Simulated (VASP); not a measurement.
**Geometry relaxation of SiB (part 3 of 5)**

Continued. System: SiB (P1, 8 atoms in the cell). Method: Kohn-Sham DFT of a periodic cell, PBE, VASP PAW PBE potentials, recommended, no spin polarisation (VASP 6.6.1); cutoff 520 eV, 8×8×4 k-mesh, Gaussian smearing of 0.15 eV. The structure was built on a prototype by a generator; it need not be a known phase.

Geometry of the input (Å; fractional positions):
```
6.4459  0.0474  -0.0867
-1.5910  2.7515  0.0072
-0.0796  -0.0308  5.7881
Si 0.3313  0.3265  0.5194
Si 0.8271  0.3111  0.5228
Si 0.1578  0.6757  0.0197
Si 0.6597  0.7035  0.0248
B  0.3370  0.3452  0.8680
B  0.8448  0.3581  0.8679
B  0.1608  0.6860  0.3585
B  0.6834  0.6717  0.3537
```

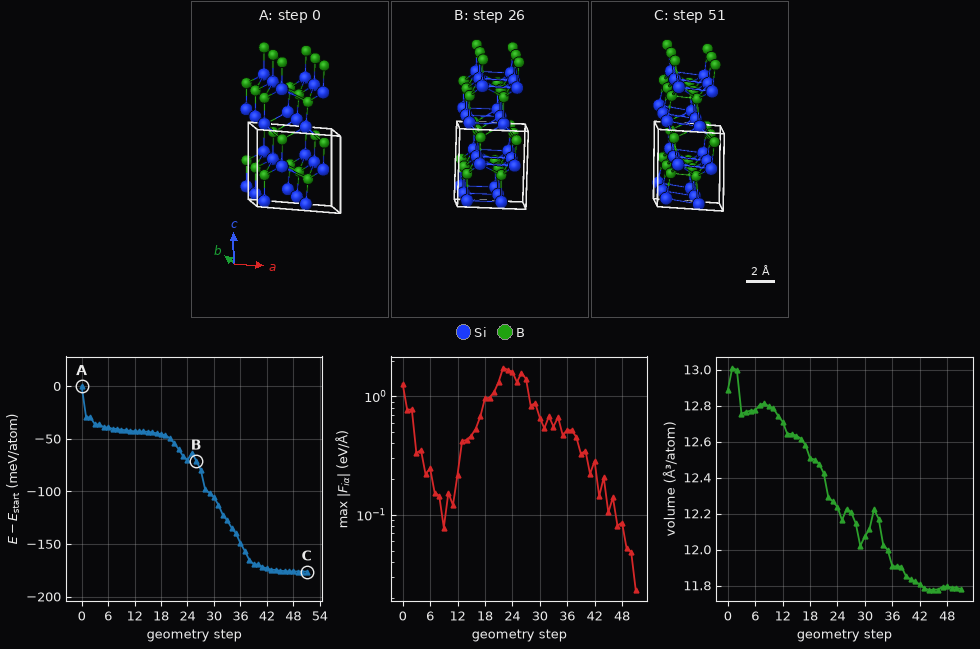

**Figure 1.** Frames of the relaxation (ball-and-stick view of the cell of the calculation, repeated 1 × 3 × 2, seen slightly off an axis) above the curves, on which the letters mark them (steps are counted from 0).

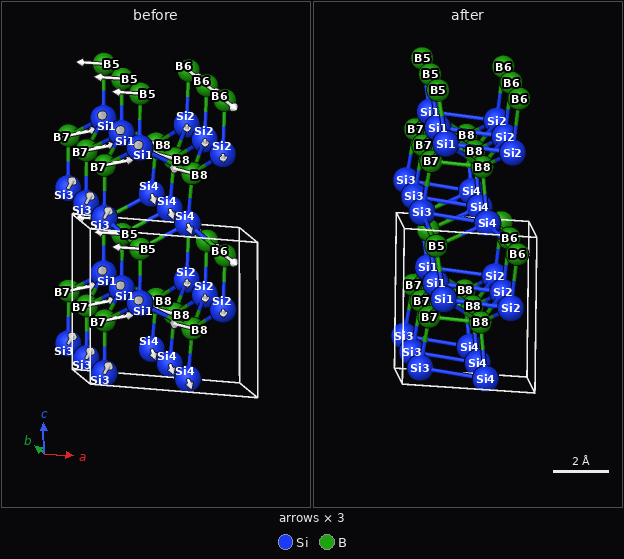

**Figure 2.** Before (left) and after (right) the relaxation, at one scale (ball-and-stick view of the cell of the calculation, repeated 1 × 3 × 2, seen slightly off an axis). The white arrows give the displacements (without the part carried along by the change of the cell), magnified 3 times. The largest move relative to the cell is that of B8, 0.44 Å. By element the largest moves are B 0.44 Å, Si 0.28 Å. The volume changes by −8.6 %, with a 6.447 → 5.123 Å (−20.5 %), b 3.178 → 3.445 Å (+8.4 %), c 5.789 → 5.800 Å (+0.2 %), α 89.7° → 90.0°, β 91.6° → 90.0°, γ 119.6° → 113.0°. Among the contacts that change: B7–B8 3.393 → 1.961 Å, B5–B6 3.193 → 1.963 Å, Si3–Si4 3.257 → 2.536 Å, Si1–Si2 3.220 → 2.536 Å. New near contacts form: B5–B6 (3.19 → 1.96 Å), B7–B8 (3.39 → 1.96 Å), Si3–Si4 (3.26 → 2.54 Å). Among the angles that change: B5–Si3–B6 103.9° → 57.3°, B7–Si1–B8 102.4° → 57.2°, Si3–B6–Si4 103.8° → 72.2°. The space group (tolerance 0.01 Å) goes from P1 (No. 1) to P2_1 (No. 4). After 51 geometry steps the energy has fallen by 176 meV per atom. The largest force component goes from 1.3 to 0.023 eV/Å. (Atoms are counted from 1 in the order of the input.)

Parts of OUTCAR:
```
EDIFF = 1E-5
   EDIFFG = -0.03
   ENCUT = 520
   GGA = PE
   IBRION = 2
   ISIF = 3
   ISMEAR = 0
   ISYM = 0
   LASPH = True
   LREAL = Auto
   NELM = 80
   NSW = 110
   PREC = Normal

 ion  position               nearest neighbor table
   1  0.331  0.326  0.519-   7 1.99   5 2.02   7 2.13   8 2.22
   2  0.827  0.311  0.523-   6 2.00   8 2.01   8 2.03   7 2.13
   3  0.158  0.676  0.020-   6 1.94   7 1.96   5 2.06   5 2.11
   4  0.660  0.704  0.025-   8 1.91   5 2.00   6 2.04   6 2.19
   5  0.337  0.345  0.868-   4 2.00   1 2.02   3 2.06   3 2.11
   6  0.845  0.358  0.868-   3 1.94   2 2.00   4 2.04   4 2.19
   7  0.161  0.686  0.358-   3 1.96   1 1.99   2 2.13   1 2.13
   8  0.683  0.672  0.354-   4 1.91   2 2.01   2 2.03   1 2.22

IMPORTANT INFORMATION: All symmetrisations will be switched off!
NOSYMM: (Re-)initialisation of all symmetry stuff for point group C_1.

----------------------------------------------------------------------------------------

                                     Primitive cell

  volume of cell :     103.0712

  direct lattice vectors                    reciprocal lattice vectors
     6.445880890  0.047367420 -0.086702530     0.154516320  0.089337673  0.002600719
    -1.590960040  2.751478150  0.007165710    -0.002634114  0.361912996  0.001888039
    -0.079628780 -0.030775340  5.788145890     0.002317812  0.000890171  0.172803516

  length of vectors
     6.446637996  3.178338749  5.788775407     0.178502876  0.361927506  0.172821352

  position of ions in fractional coordinates (direct lattice)
     0.331279140  0.326464350  0.519389860
     0.827099930  0.311094880  0.522753180
     0.157828060  0.675697660  0.019723500
     0.659706030  0.703533590  0.024797440
     0.336990880  0.345154250  0.868026040
     0.844833990  0.358120940  0.867944670
     0.160788620  0.685952750  0.358475840
     0.683401760  0.671654060  0.353691890

  ion indices of the primitive-cell ions
   primitive index   ion index
                 1           1
                 2           2
                 3           3
                 4           4
                 5           5
                 6           6
                 7           7
                 8           8

----------------------------------------------------------------------------------------

 KPOINTS: k-points

Automatic generation of k-mesh.
 Grid dimensions read from file:
 generate k-points for:    8    8    4

 Generating k-lattice:

  Cartesian coordinates                     Fractional coordinates (reciprocal lattice)
     0.019314540  0.011167209  0.000325090     0.125000000 -0.000000000 -0.000000000
    -0.000329264  0.045239124  0.000236005     0.000000000  0.125000000  0.000000000
     0.000579453  0.000222543  0.043200879     0.000000000  0.000000000  0.250000000

  Length of vectors
     0.022312859  0.045240938  0.043205338

  Shift w.r.t. Gamma in fractional coordinates (k-lattice)
     0.000000000  0.000000000  0.000000000

 Subroutine IBZKPT returns following result:
 ===========================================

 Found    132 irreducible k-points:

 Following reciprocal coordinates:
            Coordinates               Weight
  0.000000  0.000000  0.000000      1.000000
  0.125000 -0.000000 -0.000000      2.000000
  0.250000 -0.000000 -0.000000      2.000000
  0.375000  0.000000  0.000000      2.000000
  0.500000 -0.000000 -0.000000      1.000000
  0.000000  0.125000  0.000000      2.000000
  0.125000  0.125000 -0.000000      2.000000
  0.250000  0.125000 -0.000000      2.000000
  0.375000  0.125000 -0.000000      2.000000
  0.500000  0.125000 -0.000000      2.000000
 -0.375000  0.125000  0.000000      2.000000
 -0.250000  0.125000  0.000000      2.000000
 -0.125000  0.125000  0.000000      2.000000
  0.000000  0.250000  0.000000      2.000000
  0.125000  0.250000  0.000000      2.000000
  0.250000  0.250000 -0.000000      2.000000
  0.375000  0.250000  0.000000      2.000000
  0.500000  0.250000 -0.000000      2.000000
 -0.375000  0.250000  0.000000      2.000000
 -0.250000  0.250000  0.000000      2.000000
 -0.125000  0.250000  0.000000      2.000000
  0.000000  0.375000  0.000000      2.000000
  0.125000  0.375000  0.000000      2.000000
  0.250000  0.375000 -0.000000      2.000000
 [... further k-points ...]
   k-points           NKPTS =    132   k-points in BZ     NKDIM =    132   number of bands    NBANDS=     19
   number of dos      NEDOS =    301   number of ions     NIONS =      8
   total plane-waves  NPLWV =  20736
   dimension x,y,z NGX =    36 NGY =   18 NGZ =   32
   dimension x,y,z NGXF=    72 NGYF=   36 NGZF=   64
   ions per type =               4   4
   NGX,Y,Z   is equivalent  to a cutoff of   9.28,  9.42,  9.19 a.u.
   NGXF,Y,Z  is equivalent  to a cutoff of  18.57, 18.83, 18.38 a.u.
 SYSTEM =  unknown system
   PREC   = normal    normal or accurate (medium, high low for compatibility)
   ISTART =      0    job   : 0-new  1-cont  2-samecut
   ICHARG =      2    charge: 1-file 2-atom 10-const
   ISPIN  =      1    spin polarized calculation?
   LNONCOLLINEAR =      F non collinear calculations
   LSORBIT =      F    spin-orbit coupling
   LASPH  =      T    aspherical Exc in radial PAW
   ENCUT  =  520.0 eV  38.22 Ry    6.18 a.u.  11.99  5.91 10.76*2*pi/ulx,y,z
   NELM   =     80;   NELMIN=  2; NELMDL= -5     # of ELM steps
   EDIFF  = 0.1E-04   stopping-criterion for ELM
   LREAL  =      T    real-space projection
   EDIFFG = -.3E-01   stopping-criterion for IOM
   NSW    =    110    number of steps for IOM
   IBRION =      2    ionic relax: 0-MD 1-quasi-New 2-CG
   NFREE  =      1    steps in history (QN), initial steepest desc. (CG)
   ISIF   =      3    stress and relaxation
   ISYM   =      0    0-nonsym 1-usesym 2-fastsym
   POTIM  = 0.5000    time-step for ionic-motion
   TEBEG  =    0.0;   TEEND  =   0.0 temperature during run
   PSTRESS=    0.0 pullay stress
   NELECT =      28.0000    total number of electrons
   NUPDOWN=      -1.0000    fix difference up-down
   EMIN   =  10.00;   EMAX   =-10.00  energy-range for DOS
   EFERMI =   0.00;   METHOD = LEGACY
   ISMEAR =     0;   SIGMA  =   0.15  broadening in eV -4-tet -1-fermi 0-gaus
   EFERMI_NEDOS =   21; number of points for ismear=-14 and -15
   IALGO  =     68    algorithm
   IMIX   =      4    mixing-type and parameters
     AMIX     =   0.40;   BMIX     =  1.00
     AMIX_MAG =   1.60;   BMIX_MAG =  1.00
  volume/ion in A,a.u.               =      12.88        86.94
  Fermi-wavevector in a.u.,A,eV,Ry     =   1.060267  2.003613 15.295199  1.124165
  Thomas-Fermi vector in A             =   2.195642
   LORBIT       =      0    0 simple, 1 ext, 2 COOP (PROOUT), +10 PAW based schemes
   GGA     = PE    functional components
   LHFCALC =     F    Hartree Fock is set to
   AEXX    =    0.0000 exact exchange contribution
   IVDW    =     0    specifies the selected vdW correction
   LEPSILON=     F    determine dielectric tensor
   LRPA    =     F    only Hartree local field effects (RPA)
 conjugate gradient relaxation of ions
 non-spin polarized calculation
 RMM-DIIS sequential band-by-band and
 Gauss-broadening in eV      SIGMA  =   0.15
  energy-cutoff  :      520.00
  volume of cell :      103.07
 maximum number of plane-waves:      2800
   NGX = 23   NGY = 11   NGZ = 21

--------------------------------------- Ionic step        1  -------------------------------------------

 number of electron      27.9999999 magnetization

 Free energy of the ion-electron system (eV)
  ---------------------------------------------------
  ext. energy  EPLUGINS =         0.00000000
  ---------------------------------------------------
  free energy    TOTEN  =       -45.13164028 eV

  energy without entropy =      -45.09429952  energy(sigma->0) =      -45.11296990

------------------------ aborting loop because EDIFF is reached ----------------------------------------

  FORCE on cell =-STRESS in cart. coord.  units (eV):
  Direction    XX          YY          ZZ          XY          YZ          ZX
  --------------------------------------------------------------------------------------
  -------------------------------------------------------------------------------------
  Total       -1.7377231      1.1446463      2.3130829      1.1970201      1.4282843      2.7014479
  in kB      -27.0118274     17.7928156     35.9554386     18.6069347     22.2017938     41.9923311
  external PRESSURE =       8.9121423 kB  Pullay stress =       0.0000000 kB

 VOLUME and BASIS-vectors are now :
 -----------------------------------------------------------------------------
  energy-cutoff  :      520.00
  volume of cell :      103.07
      direct lattice vectors                 reciprocal lattice vectors
     6.445880890  0.047367420 -0.086702530     0.154516320  0.089337673  0.002600719
    -1.590960040  2.751478150  0.007165710    -0.002634114  0.361912996  0.001888039
    -0.079628780 -0.030775340  5.788145890     0.002317812  0.000890171  0.172803516

 POSITION                                       TOTAL-FORCE (eV/Angst)
 -----------------------------------------------------------------------------------
      1.57464      0.89797      2.97992         0.151832      0.743992      0.211300
      4.79482      0.87906      2.95629         0.206271      0.521113      0.094668
     -0.05924      1.86604      0.10532         0.866794      0.373988      0.005895
      3.13112      1.96624      0.09137         0.544387     -0.252863     -0.967530
      1.55396      0.93893      4.99752        -0.259427      0.038733     -0.427981
      4.80683      0.99867      4.95311        -1.040833     -0.442336     -0.608029
     -0.08344      1.88397      2.06589         0.198021     -0.624612      0.419876
      3.30839      1.86953      1.99278        -0.667045     -0.358015      1.271802
 -----------------------------------------------------------------------------------
    total drift:                                0.025778      0.013368      0.061244

  FREE ENERGIE OF THE ION-ELECTRON SYSTEM (eV)
  ---------------------------------------------------
  free  energy   TOTEN  =       -45.1316402848 eV

  energy  without entropy=      -45.0942995232  energy(sigma->0) =      -45.11296990

--------------------------------------- Ionic step        2  -------------------------------------------

 number of electron      27.9999999 magnetization

------------------------ aborting loop because EDIFF is reached ----------------------------------------

  FORCE on cell =-STRESS in cart. coord.  units (eV):
  Direction    XX          YY          ZZ          XY          YZ          ZX
  --------------------------------------------------------------------------------------
  -------------------------------------------------------------------------------------
  Total       -1.4512170     -0.0329355     -2.4142327     -0.2106637     -0.5043928     -0.0868883
  in kB      -22.3380698     -0.5069650    -37.1614291     -3.2426715     -7.7639394     -1.3374415
  external PRESSURE =     -20.0021546 kB  Pullay stress =       0.0000000 kB

 VOLUME and BASIS-vectors are now :
 -----------------------------------------------------------------------------
  energy-cutoff  :      520.00
  volume of cell :      104.09
      direct lattice vectors                 reciprocal lattice vectors
     6.377263682  0.093476739  0.017503505     0.155524666  0.087616091 -0.000678057
    -1.554310213  2.759047981  0.005046485    -0.005266141  0.359479203 -0.001106937
     0.015276022  0.018290901  5.867320483    -0.000459435 -0.000570566  0.170438526

 POSITION                                       TOTAL-FORCE (eV/Angst)
 -----------------------------------------------------------------------------------
      1.62083      0.97748      3.06564         0.112032      0.050480      0.010522
      4.80918      0.97063      3.08822         0.213018      0.065367      0.061023
     -0.00192      1.89787      0.12302        -0.209175     -0.025341      0.062011
      3.13913      1.99071      0.11359         0.296211     -0.367503      0.629778
      1.61316      1.00129      5.07950         0.063333     -0.033942     -0.244233
      4.79404      1.06082      5.07836         0.098794      0.131782     -0.018301
     -0.02575      1.88407      2.13000         0.191161      0.067031     -0.012285
      3.28871      1.90638      2.15211        -0.765374      0.112125     -0.488516
 -----------------------------------------------------------------------------------
    total drift:                               -0.007216     -0.041473      0.042289

  FREE ENERGIE OF THE ION-ELECTRON SYSTEM (eV)
  ---------------------------------------------------
  free  energy   TOTEN  =       -45.3661453750 eV

  energy  without entropy=      -45.3303953045  energy(sigma->0) =      -45.34827034

--------------------------------------- Ionic step        3  -------------------------------------------

 number of electron      27.9999998 magnetization

------------------------ aborting loop because EDIFF is reached ----------------------------------------
```

(Continued in part 4 of 5.)

The PBE cell relaxation behind this (8 atoms in its input) took 18 min on 4 MPI ranks of Intel Xeon Platinum 8375C (Ice Lake). Launch command: `mpirun -np 4 vasp_std > vasp.out`. The host was shared, so the time is rough.

Follow-up:

The output of the VASP run above holds a warning:

```
You have a (more or less) 'small supercell' and for smaller cells
it is recommended to use the reciprocal-space projection scheme!
The real-space optimization is not efficient for small cells and it
is also less accurate ...
Therefore, set LREAL=.FALSE. in the INCAR file.
```

LREAL = Auto evaluates the projectors on a real-space grid. That approximation is meant to save time in large cells, and LREAL = .FALSE. avoids its error.

The run was repeated with this line in the INCAR, all else as before:

```
LREAL = .FALSE.
```

The warning no longer appears.

|  | first run | second run |
| --- | --- | --- |
| relaxed length of the first cell vector (Å) | 5.123 | 5.126 |
| relaxed length of the second cell vector (Å) | 3.445 | 3.447 |
| relaxed length of the third cell vector (Å) | 5.800 | 5.800 |

Here the values hardly move, which could only be known by checking.

Both runs used VASP 6.6.1, the later one in a build with local bug fixes. The second took 61 min on one core of an Intel Xeon Platinum 8375C, on a shared host.
